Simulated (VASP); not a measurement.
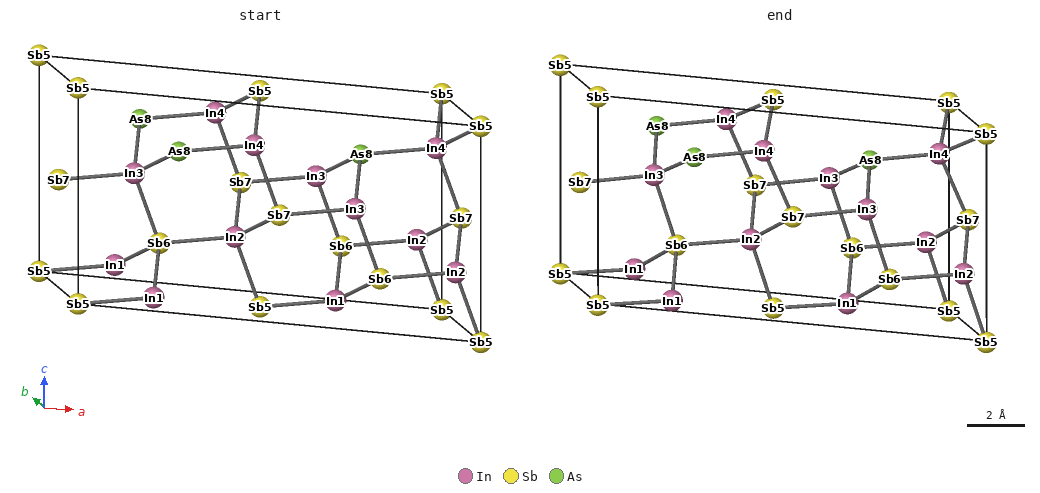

The structure of solid In4Sb3As (a generated structure, set up in Cm) before (left) and after (right) a relaxation, at one scale.

The picture is a ball-and-stick view of the conventional cell (2 times the calculation's cell), seen slightly off an axis. Lengths and directions refer to the drawn axes.

The run lets cell and atoms move.

These are results of Kohn-Sham DFT of a periodic cell, PBEsol, VASP PAW PBE potentials, recommended in VASP 6.6.1, not measurements.

Input
```
PREC     = Accurate       # precision mode
ENCUT    = 200            # plane-wave cutoff, eV
EDIFF    = 1E-6           # SCF threshold, eV
ISMEAR   = 0              # smearing method
SIGMA    = 0.02           # smearing width, eV
LREAL    = F              # projectors in reciprocal space
LASPH    = T              # aspherical terms in the spheres
NELM     = 100            # most SCF steps
ALGO     = Fast           # electronic algorithm
ISIF     = 3              # what is computed and relaxed
LWAVE    = F              # write WAVECAR
LCHARG   = F              # write CHGCAR
GGA      = PS             # functional
IBRION   = 2              # ionic algorithm
NSW      = 40             # ionic steps
EDIFFG   = -0.01          # ionic threshold
KPAR     = 2
```

Command:
```bash
cat potpaw_PBE.64/In_d/POTCAR potpaw_PBE.64/Sb/POTCAR potpaw_PBE.64/As/POTCAR > POTCAR
mpirun -np 2 vasp_std > vasp.out
```

**Summarise the run.**

After 30 geometry steps the energy has fallen by 129 meV per atom. The largest force component goes from 0.87 to 0.0068 eV/Å. Pressure: −9.49 GPa at the start and −0.02 GPa at the end. In4 moves most relative to the cell: 0.16 Å along −a. Largest moves by element: In 0.16 Å, Sb 0.06 Å, As 0.03 Å. Cell: a 15.248 → 14.709 Å (−3.5 %), b 4.597 → 4.436 Å (−3.5 %), c 7.963 → 7.682 Å (−3.5 %). Volume −10.2 %. Near-neighbour distances that change, for instance: In4–As8 2.815 → 2.589 Å, In1–As8 2.815 → 2.607 Å, In3–As8 2.815 → 2.635 Å, In2–Sb5 2.815 → 2.732 Å. Among the angles between lasting bonds that change: As8–In3–As8 109.5° → 114.6°, In3–As8–In3 109.5° → 114.6°, Sb5–In4–Sb7 109.5° → 104.8°. The space group stays Cm (No. 8). At step 1 the optimiser overshot: the energy rose above the start, and later steps came back. The volume changes by over a tenth within one run on a fixed set of plane waves, so the end point should be relaxed again from the new cell.

Cost: the PBEsol cell relaxation behind this (8 atoms in its input) took 20 min of wall time on 2 MPI ranks of Intel Xeon 6975P-C (Granite Rapids). The host was shared, so the time is rough.

A second look at the settings:

A setting needs another look in the VASP run above. ENCUT = 200 eV lies below the default cutoff (ENMAX) of the In_d potential. An incomplete basis shows most in the stress, where it acts as a false pressure (Pulay stress), and so also in a relaxed cell. The usual choice for stresses is about 1.3 times the largest ENMAX.

The run was repeated with this line in the INCAR, all else as before:

```
ENCUT = 320
```

|  | first run | second run |
| --- | --- | --- |
| relaxed volume per atom (Å³) | 30.85 | 32.81 |
| relaxed length of the first cell vector (Å) | 4.436 | 4.529 |
| relaxed length of the second cell vector (Å) | 7.681 | 7.839 |
| relaxed length of the third cell vector (Å) | 7.682 | 7.843 |

With the change the relaxed volume per atom grows by 1.96 Å³ (6.4 %). As far as this setting goes, the second run's values are the better ones. The other settings and the input cell are as before, and weren't tested. The table's cell vectors are those of the input file, which needn't be the axes named or drawn above.

Both runs used VASP 6.6.1, the later one in a build with local bug fixes that don't change this comparison. The second took 66 min on one core of an Intel Xeon 6975P-C, on a shared host.
